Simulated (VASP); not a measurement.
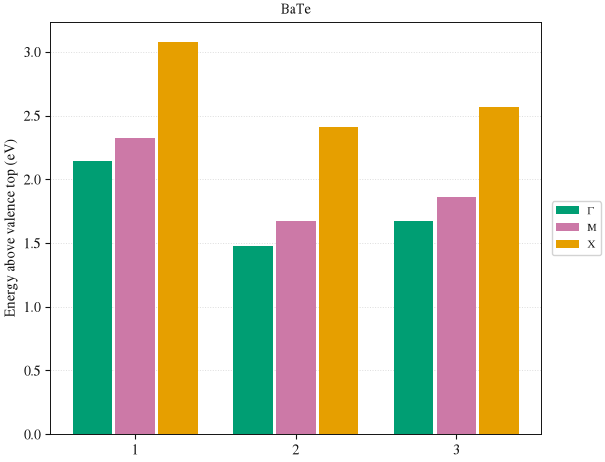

Lowest conduction level at each named k point, counted from the valence-band top at M, by several methods on one cell of CsCl-type BaTe, space group Pm-3m (No. 221), 2 atoms in the cell; cubic a = 4.262 Å. All runs are without spin-orbit coupling and carry no moments.

Question: Which column is which method? They are HSE06, G0W0@PBE and PBE0.

Answer: 1 is PBE0; 2 is HSE06; 3 is G0W0@PBE.

| method | program | Γ (eV) | M (eV) | X (eV) |
| --- | --- | --- | --- | --- |
| HSE06 | VASP | 1.48 | 1.67 | 2.41 |
| G0W0@PBE | VASP | 1.67 | 1.86 | 2.57 |
| PBE0 | VASP | 2.14 | 2.32 | 3.08 |

Question: Do the methods agree on which of these conduction levels is lowest?

Answer: Yes: all put it at Γ.

Settings. HSE06: VASP PAW PBE potentials, release 64 (Ba_sv, Te), 4×4×4 k mesh, 520 eV cutoff, Gaussian smearing of 0.02 eV (VASP). G0W0@PBE: PBE, VASP PAW PBE potentials, release 64 (Ba_sv_GW, Te_GW), 4×4×4 k mesh, 450 eV cutoff, Gaussian smearing of 0.01 eV (VASP 6.6.1), G0W0 with GW iterations 1, cutoff of the response function 110 eV, frequency points 50 and empty bands 202. PBE0: VASP PAW PBE potentials, release 64 (Ba_sv, Te), 4×4×4 k mesh, 520 eV cutoff, Gaussian smearing of 0.02 eV (VASP 6.6.1).

Spin-orbit coupling is left out, which matters for Ba and Te. The usual form of BaTe is rocksalt. The cell was derived from a database entry in an earlier step, so it needn't be the measured one. HSE06 and PBE0: the PAW data sets were made with another functional. HSE06 and PBE0: the k mesh is thin for exact exchange. G0W0@PBE: screening cutoff and mesh are small and nothing is extrapolated, so the quasiparticle values aren't converged. The GW values are at finite bands, cutoffs and mesh, short of the basis limit.

Timing: 3 timed runs behind this (inputs of 2 atoms) needed 5.4 to 11 min of wall time each, on one MPI rank of Intel Xeon Platinum 8488C (Sapphire Rapids) or Intel Xeon Platinum 8559C (Emerald Rapids). For example: PBE0 band structure, 11 min; HSE06 band structure, 11 min. Launch command: `mpirun -np 1 vasp_std > vasp.out`. The times give a sense of scale, and aren't a controlled comparison. The hosts were shared, so the times are rough.

A closer look at the VASP input:

The output of one of the VASP runs behind these results (BaTe, GW on PBE, 4×4×4 mesh) holds a warning:

```
Automatic setting of frequency mesh for GW failed. Frequency mesh
properly not suitable for determining QP energies. Consider
increasing number of kpoints.
```

The frequency grid, with NOMEGA = 50 and OMEGAMAX left to VASP, is too coarse for a Kohn–Sham gap of 0.86 eV. The warning speaks of k-points, but it appears when OMEGAMAX/NOMEGA is more than about half the Kohn–Sham gap, and a denser frequency grid ends it on the same k mesh.

So the calculation was run again with these lines in the INCAR, all else as before:

```
NOMEGA = 96
OMEGAMAX = 30
```

The warning no longer appears. A third run, with NOMEGA = 192, tests whether that is enough.

|  | first run | second run | third run |
| --- | --- | --- | --- |
| quasiparticle gap (eV) | 1.67 | 1.64 | 1.61 |
| least direct quasiparticle gap (eV) | 1.86 | 1.83 | 1.80 |

The gap is not yet settled: the two finer grids differ by 0.03 eV. VASP's default broadening (CSHIFT) shrinks with the grid's spacing, so finer grids also sharpen the poles, and the three values, 1.61 to 1.67 eV, show the uncertainty from this source. The k mesh, the bands and the response cutoff are unchanged, so this says nothing about their convergence.

All runs used VASP 6.6.1, the later ones in a build with local bug fixes that don't change this comparison. The second took 6.4 min on one core of an Intel Xeon Platinum 8259CL, on a shared host.
